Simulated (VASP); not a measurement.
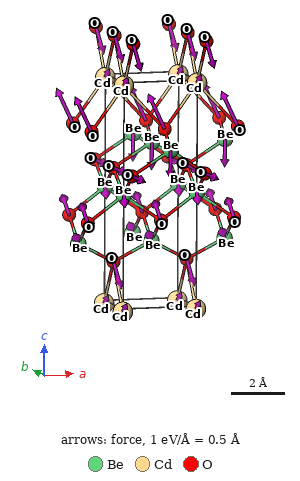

Starting geometry of crystalline Be3CdO4 (a generated structure, set up in P1) with the computed forces as purple arrows. Style: ball-and-stick. Shown: the cell of the calculation, slightly off an axis.

The run lets cell and atoms move.

These are results of Kohn-Sham DFT of a periodic cell, PBE, VASP PAW PBE potentials, recommended in VASP 6.6.1, not measurements.

Input
```
PREC     = Normal         # precision mode
ENCUT    = 520            # plane-wave cutoff, eV
EDIFF    = 1E-5           # SCF threshold, eV
ISMEAR   = 0              # smearing method
SIGMA    = 0.05           # smearing width, eV
LREAL    = Auto         
LASPH    = True           # aspherical terms in the spheres
NELM     = 80             # most SCF steps
ALGO     = Fast           # electronic algorithm
ISIF     = 3              # what is computed and relaxed
LWAVE    = False          # write WAVECAR
LCHARG   = False          # write CHGCAR
GGA      = PE             # functional
IBRION   = 2              # ionic algorithm
NSW      = 110            # ionic steps
EDIFFG   = -0.03          # ionic threshold
ISYM     = 0
```

Run as
```bash
cat potpaw_PBE.64/Be/POTCAR potpaw_PBE.64/Cd/POTCAR potpaw_PBE.64/O/POTCAR > POTCAR
mpirun -np 1 vasp_std > vasp.out
```

Is this structure relaxed? If not, where do the atoms go?

Answer. It isn't relaxed: the largest force vector, on an O atom, is 3.06 eV/Å. The atoms end up moving mostly along the starting forces (cosine between the two patterns 0.88). The atom that moves furthest relative to the cell is an O atom (0.19 Å along [−3 −1 1]). Largest moves by element: O 0.19 Å, Be 0.11 Å, Cd 0.08 Å. The drawn cell changes as follows: a 2.905 → 2.861 Å (−1.5 %), b 2.848 → 2.862 Å (+0.5 %), c 8.697 → 8.714 Å (+0.2 %), α 91.2° → 89.9°, β 89.8° → 90.2°, γ 88.0° → 90.0°; the volume changes by −0.8 %. Near-neighbour distances that change, for instance: Be–O 1.922 → 1.696 Å, Cd–O 2.367 → 2.186 Å, Be–O 1.537 → 1.697 Å, Be–O 1.554 → 1.680 Å. Bond angles that change, for instance: O–Be–O 130.4° → 116.8°, Be–O–Be 130.4° → 116.8°, Be–O–Cd 102.6° → 114.1°. The space group (tolerance 0.01 Å) goes from P1 (No. 1) to C2 (No. 5). Over 15 geometry steps the energy falls by 119 meV per atom. Largest force component: 2.8 eV/Å at the start, 0.013 eV/Å at the end. Pressure: 2.40 GPa at the start and 0.03 GPa at the end. It ran on 1 thread of Intel(R) Xeon(R) Platinum 8488C (Sapphire Rapids), on a shared host.

Timing: the PBE cell relaxation behind this (8 atoms in its input) took 2.9 min on one MPI rank of Intel Xeon Platinum 8488C (Sapphire Rapids). The machine was shared with other jobs, which can slow a run.

Checking the settings:

The output of the VASP run above holds a warning:

```
You have a (more or less) 'small supercell' and for smaller cells
it is recommended to use the reciprocal-space projection scheme!
The real-space optimization is not efficient for small cells and it
is also less accurate ...
Therefore, set LREAL=.FALSE. in the INCAR file.
```

LREAL = Auto evaluates the projectors on a real-space grid. That approximation is meant to save time in large cells, and LREAL = .FALSE. avoids its error.

So the calculation was run again with this line in the INCAR, and nothing else changed:

```
LREAL = .FALSE.
```

The warning no longer appears.

|  | first run | second run |
| --- | --- | --- |
| relaxed length of the first cell vector (Å) | 2.861 | 2.861 |
| relaxed length of the second cell vector (Å) | 2.862 | 2.862 |
| relaxed length of the third cell vector (Å) | 8.714 | 8.716 |

Here the values hardly move, which could only be known by checking. The table's cell vectors are those of the input file, which needn't be the axes named or drawn above.

Both runs used VASP 6.6.1, the later one in a build with local bug fixes. The second took 132 s on one core of an Intel Xeon 6975P-C, on a shared host.
